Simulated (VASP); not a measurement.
# Run report: Be₃ZnTe₄, geometry relaxation (part 3 of 4)

Be₃ZnTe₄ (P1, 8 atoms in the cell); Kohn-Sham DFT of a periodic cell, PBE, VASP PAW PBE potentials, recommended, no spin polarisation (VASP 6.6.1); cutoff 520 eV, 4×4×4 k-mesh, Gaussian smearing of 0.05 eV. The structure was built on a prototype by a generator; it need not be a known phase.

Geometry of the input (Å; fractional positions):
```
-2.8032  2.9162  5.8423
2.8766  -2.9381  5.8901
2.7690  2.9039  -5.8533
Be 0.4970  0.4870  0.9840
Be 0.7398  0.2244  0.4896
Be 0.2493  0.7386  0.4853
Zn 0.9992  0.0040  0.0184
Te 0.1217  0.1227  0.4987
Te 0.6177  0.5889  0.4767
Te 0.8552  0.3672  1.0000
Te 0.4173  0.8355  0.9647
```

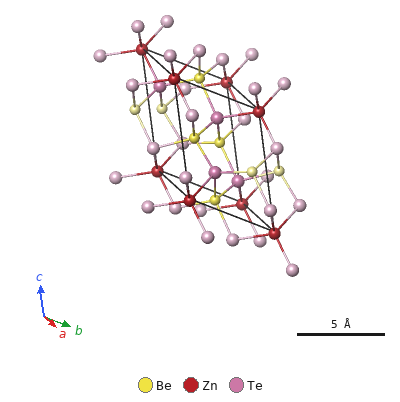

Figure 1. The input geometry (ball-and-stick view of the cell of the calculation, set on other vectors, seen slightly off an axis; neighbours outside the cell are drawn fainter).

**Parts of OUTCAR, continued**
```
 -----------------------------------------------------------------------------------
      2.73241      2.87616      0.01224         0.256353     -0.081532     -0.543749
     -0.07272      2.91986      2.77827         0.138032      0.159489      0.338627
      2.76970     -0.03368      2.96662        -0.400919     -0.438543      0.320691
     -2.73850      2.95550      5.75401        -1.781173     -0.417861      0.918804
      1.39276      1.44238     -1.48491         1.026254      1.714311     -1.425545
      1.28250      1.45507      4.28766        -0.239026     -0.636124      0.167572
      1.42805      4.31886      1.30590        -0.310414     -0.133810      1.639746
      3.90498      1.56371      1.71196         1.310891     -0.165929     -1.416147
 -----------------------------------------------------------------------------------
    total drift:                               -0.016584     -0.004344     -0.024238

  FREE ENERGIE OF THE ION-ELECTRON SYSTEM (eV)
  ---------------------------------------------------
  free  energy   TOTEN  =       -27.1656368262 eV

  energy  without entropy=      -27.1656368262  energy(sigma->0) =      -27.16563683

--------------------------------------- Ionic step        2  -------------------------------------------

 number of electron      41.9999993 magnetization

------------------------ aborting loop because EDIFF is reached ----------------------------------------

  FORCE on cell =-STRESS in cart. coord.  units (eV):
  Direction    XX          YY          ZZ          XY          YZ          ZX
  --------------------------------------------------------------------------------------
  -------------------------------------------------------------------------------------
  Total       -0.6785544     -2.0294534     -2.3609514     -0.3552327      0.9711644      0.8217445
  in kB       -5.4160074    -16.1984563    -18.8443694     -2.8353557      7.7515281      6.5589056
  external PRESSURE =     -13.4862777 kB  Pullay stress =       0.0000000 kB

 VOLUME and BASIS-vectors are now :
 -----------------------------------------------------------------------------
  energy-cutoff  :      520.00
  volume of cell :      200.73
      direct lattice vectors                 reciprocal lattice vectors
    -2.884675003  2.862178103  5.872567382    -0.000373245  0.170591130  0.086957046
     2.854344173 -3.020688096  5.938195819     0.173794169  0.000509016  0.085121680
     2.905941275  3.039961375 -5.951281021     0.173043736  0.168842731  0.002710394

 POSITION                                       TOTAL-FORCE (eV/Angst)
 -----------------------------------------------------------------------------------
      2.82863      2.93944     -0.07219         0.147943      0.213743     -0.178803
     -0.06423      2.93569      2.77979         0.109969      0.091452      0.236849
      2.77932     -0.06394      2.97815        -0.031953      0.106996     -0.088198
      2.85453      2.90122      5.81522        -0.437756      0.402667      0.038412
      1.50033      1.57869     -1.59484        -0.201528      0.109715     -0.092373
      1.27220      1.40661      4.29660        -0.096650     -0.341695      0.093979
      1.47108      4.37082      1.33131        -0.122749     -0.162515      0.770828
      4.04955      1.59674      1.60100         0.632724     -0.420363     -0.780694
 -----------------------------------------------------------------------------------
    total drift:                                0.026037      0.006899     -0.009971

  FREE ENERGIE OF THE ION-ELECTRON SYSTEM (eV)
  ---------------------------------------------------
  free  energy   TOTEN  =       -27.7116414029 eV

  energy  without entropy=      -27.7116414029  energy(sigma->0) =      -27.71164140

--------------------------------------- Ionic step        3  -------------------------------------------

 number of electron      41.9999999 magnetization

------------------------ aborting loop because EDIFF is reached ----------------------------------------

  FORCE on cell =-STRESS in cart. coord.  units (eV):
  Direction    XX          YY          ZZ          XY          YZ          ZX
  --------------------------------------------------------------------------------------
  -------------------------------------------------------------------------------------
  Total       -1.2282693     -2.5342382     -2.7318913     -0.5485143      1.3413234      1.0651297
  in kB       -9.7237352    -20.0625892    -21.6273321     -4.3423767     10.6187411      8.4322222
  external PRESSURE =     -17.1378855 kB  Pullay stress =       0.0000000 kB

 VOLUME and BASIS-vectors are now :
 -----------------------------------------------------------------------------
  energy-cutoff  :      520.00
  volume of cell :      202.38
      direct lattice vectors                 reciprocal lattice vectors
    -2.901377424  2.851111412  5.878778757    -0.000538697  0.170315978  0.087237032
     2.849780842 -3.037626624  5.948064804     0.173238771  0.000379494  0.085315182
     2.934013753  3.067861339 -5.971377658     0.172032086  0.168052879  0.003400796

 POSITION                                       TOTAL-FORCE (eV/Angst)
 -----------------------------------------------------------------------------------
      2.84838      2.95243     -0.08951         0.137465      0.260390     -0.112349
     -0.06248      2.93893      2.78010         0.105971      0.078769      0.214712
      2.78126     -0.07017      2.98054         0.012256      0.170275     -0.133786
      2.84366      2.89703      5.82028        -0.285152      0.438464     -0.028560
      1.52248      1.60673     -1.61746        -0.341475     -0.091714      0.050344
      1.27006      1.39665      4.29846        -0.069035     -0.286380      0.074589
      1.47986      4.38143      1.33655        -0.085901     -0.178396      0.607450
      4.07927      1.60356      1.57822         0.525871     -0.391408     -0.672400
 -----------------------------------------------------------------------------------
    total drift:                                0.022966      0.003342     -0.005366

  FREE ENERGIE OF THE ION-ELECTRON SYSTEM (eV)
  ---------------------------------------------------
  free  energy   TOTEN  =       -27.7228537272 eV

  energy  without entropy=      -27.7228537272  energy(sigma->0) =      -27.72285373

[... ionic steps 4 to 15 ...]

--------------------------------------- Ionic step       16  -------------------------------------------

 number of electron      41.9999987 magnetization

------------------------ aborting loop because EDIFF is reached ----------------------------------------

  FORCE on cell =-STRESS in cart. coord.  units (eV):
  Direction    XX          YY          ZZ          XY          YZ          ZX
  --------------------------------------------------------------------------------------
  -------------------------------------------------------------------------------------
  Total       -0.0061150      0.0084808     -0.0646617      0.0242936     -0.0680882     -0.0407113
  in kB       -0.0502954      0.0697541     -0.5318394      0.1998137     -0.5600220     -0.3348482
  external PRESSURE =      -0.1707936 kB  Pullay stress =       0.0000000 kB

 VOLUME and BASIS-vectors are now :
 -----------------------------------------------------------------------------
  energy-cutoff  :      520.00
  volume of cell :      194.79
      direct lattice vectors                 reciprocal lattice vectors
    -2.901245076  2.900885400  5.789615794     0.000025076  0.172390152  0.086359561
     2.899762811 -2.900416943  5.788943343     0.172354772 -0.000039078  0.086388598
     2.901647729  2.898998081 -5.787795553     0.172414035  0.172405282  0.000015097

 POSITION                                       TOTAL-FORCE (eV/Angst)
 -----------------------------------------------------------------------------------
      2.82510      2.91992     -0.03912        -0.008012     -0.012344      0.023495
     -0.07727      2.91324      2.85445        -0.002907     -0.011837      0.012168
      2.82432      0.01530      2.86015        -0.016680     -0.028410     -0.002273
      5.72782      0.02117     -0.03347        -0.019360      0.004069     -0.021612
      1.46156      1.54816     -1.55010        -0.032982     -0.003443      0.019375
      1.29499      1.38386      4.24208         0.006112      0.039884      0.011671
      1.44983      4.28456      1.47554         0.046452     -0.018590     -0.001334
      4.18479      1.54351      1.47825         0.027377      0.030670     -0.041490
 -----------------------------------------------------------------------------------
    total drift:                               -0.018400     -0.006944      0.031128

  FREE ENERGIE OF THE ION-ELECTRON SYSTEM (eV)
  ---------------------------------------------------
  free  energy   TOTEN  =       -27.9639132371 eV

  energy  without entropy=      -27.9639132371  energy(sigma->0) =      -27.96391324

--------------------------------------- Ionic step       17  -------------------------------------------

 number of electron      41.9999986 magnetization

------------------------ aborting loop because EDIFF is reached ----------------------------------------

  FORCE on cell =-STRESS in cart. coord.  units (eV):
  Direction    XX          YY          ZZ          XY          YZ          ZX
  --------------------------------------------------------------------------------------
  -------------------------------------------------------------------------------------
  Total        0.0480950      0.0722386      0.0002144      0.0159254     -0.0620910     -0.0401562
  in kB        0.3958916      0.5946282      0.0017646      0.1310888     -0.5110986     -0.3305433
  external PRESSURE =       0.3307615 kB  Pullay stress =       0.0000000 kB

 VOLUME and BASIS-vectors are now :
 -----------------------------------------------------------------------------
  energy-cutoff  :      520.00
  volume of cell :      194.64
      direct lattice vectors                 reciprocal lattice vectors
    -2.901341713  2.899705046  5.787898550     0.000027955  0.172451345  0.086391126
     2.898861274 -2.899434515  5.786825201     0.172381574 -0.000042187  0.086432092
     2.901897954  2.898169954 -5.786177990     0.172428819  0.172460433  0.000032920

 POSITION                                       TOTAL-FORCE (eV/Angst)
 -----------------------------------------------------------------------------------
      2.82529      2.91879     -0.03924        -0.006790     -0.011956      0.021342
     -0.07742      2.91203      2.85210        -0.001286     -0.009924      0.015383
      2.82266      0.01465      2.86057        -0.011099     -0.026652     -0.006622
      5.72646      0.02255     -0.03384        -0.011561     -0.007750     -0.021261
      1.46189      1.54698     -1.54950        -0.033393      0.008396      0.013283
      1.29483      1.38415      4.24052         0.002355      0.035301      0.013752
      1.45035      4.28346      1.47374         0.041172     -0.018557      0.000732
      4.18429      1.54236      1.47775         0.020602      0.031142     -0.036609
 -----------------------------------------------------------------------------------
    total drift:                               -0.010378     -0.003156      0.020420

  FREE ENERGIE OF THE ION-ELECTRON SYSTEM (eV)
  ---------------------------------------------------
  free  energy   TOTEN  =       -27.9639863907 eV

  energy  without entropy=      -27.9639863907  energy(sigma->0) =      -27.96398639

--------------------------------------- Ionic step       18  -------------------------------------------

 number of electron      41.9999986 magnetization

 Free energy of the ion-electron system (eV)
  ---------------------------------------------------
  ext. energy  EPLUGINS =         0.00000000
  ---------------------------------------------------
  free energy    TOTEN  =       -27.96436365 eV

  energy without entropy =      -27.96436365  energy(sigma->0) =      -27.96436365

 E-fermi :   4.5573     XC(G=0):  -8.9483

 val. band max:        4.3244019591   @ k =   0.0000   0.0000   0.0000
 cond. band min:       6.3252957043   @ k =   0.5000   0.5000   0.5000
 fundamental gap:      2.0008937452
 Fermi energy:         4.5572911778

 k-point     1 :       0.0000    0.0000    0.0000
  band No.  band energies     occupation
      1      -7.6966      2.00000
      2      -6.1208      2.00000
      3      -6.0903      2.00000
      4      -6.0899      2.00000
      5      -2.3660      2.00000
      6      -2.3648      2.00000
      7      -2.3564      2.00000
      8      -2.3329      2.00000
      9      -2.3328      2.00000
     10      -0.6179      2.00000
     11      -0.2725      2.00000
     12      -0.2233      2.00000
     13       0.8680      2.00000
     14       1.0755      2.00000
     15       1.2815      2.00000
     16       1.2847      2.00000
     17       1.9503      2.00000
     18       1.9521      2.00000
     19       4.2507      2.00000
     20       4.3200      2.00000
     21       4.3244      2.00000
     22       6.4203      0.00000
     23       6.6539      0.00000
     24       7.2553      0.00000
     25       8.0677      0.00000
     26       8.0699      0.00000

 k-point     2 :       0.2500   -0.0000    0.0000
  band No.  band energies     occupation
      1      -7.4800      2.00000
      2      -6.3171      2.00000
      3      -6.1875      2.00000
      4      -6.1587      2.00000
      5      -2.3891      2.00000
      6      -2.3777      2.00000
      7      -2.3487      2.00000
      8      -2.3445      2.00000
      9      -2.3374      2.00000
     10      -0.3762      2.00000
     11      -0.3142      2.00000
     12      -0.1293      2.00000
     13       0.6859      2.00000
     14       1.1983      2.00000
     15       1.4188      2.00000
     16       1.6531      2.00000
     17       2.1938      2.00000
     18       2.3587      2.00000
     19       2.7844      2.00000
     20       3.6210      2.00000
     21       3.9757      2.00000
     22       7.2311      0.00000
     23       7.4232      0.00000
     24       7.7535      0.00000
     25       8.0075      0.00000
     26       8.1180      0.00000

 k-point     3 :       0.5000   -0.0000    0.0000
  band No.  band energies     occupation
      1      -6.9686      2.00000
      2      -6.8578      2.00000
      3      -6.2556      2.00000
      4      -6.2165      2.00000
      5      -2.4359      2.00000
      6      -2.3780      2.00000
      7      -2.3567      2.00000
      8      -2.3454      2.00000
      9      -2.3289      2.00000
     10      -0.2771      2.00000
     11      -0.2067      2.00000
     12       0.6714      2.00000
     13       0.8490      2.00000
     14       0.9191      2.00000
     15       0.9869      2.00000
     16       2.0764      2.00000
     17       2.0935      2.00000
     18       2.1370      2.00000
     19       2.7012      2.00000
     20       3.2079      2.00000
     21       3.2416      2.00000
     22       7.8456      0.00000
     23       8.0189      0.00000
     24       8.0539      0.00000
     25       8.2939      0.00000
     26       8.6705      0.00000
```

(Continued in part 4 of 4.)

The PBE cell relaxation behind this (8 atoms in its input) took 4.4 min on 2 MPI ranks of Intel Xeon 6975P-C (Granite Rapids). The command was `mpirun -np 2 vasp_std > vasp.out`. The host was shared, so the time is rough.

A closer look at the VASP input:

The output of the VASP run above holds a warning:

```
You have a (more or less) 'small supercell' and for smaller cells
it is recommended to use the reciprocal-space projection scheme!
The real-space optimization is not efficient for small cells and it
is also less accurate ...
Therefore, set LREAL=.FALSE. in the INCAR file.
```

LREAL = Auto evaluates the projectors on a real-space grid. That approximation is meant to save time in large cells, and LREAL = .FALSE. avoids its error.

So the calculation was run again with this line in the INCAR, all else as before:

```
LREAL = .FALSE.
```

The warning no longer appears.

|  | first run | second run |
| --- | --- | --- |
| energy per atom, σ → 0 (eV) | -3.4955 | -3.4950 |

Here the values hardly move, which could only be known by checking.

Both runs used VASP 6.6.1, the later one in a build with local bug fixes. The second took 9.5 min on one core of an Intel Xeon 6975P-C, on a shared host.
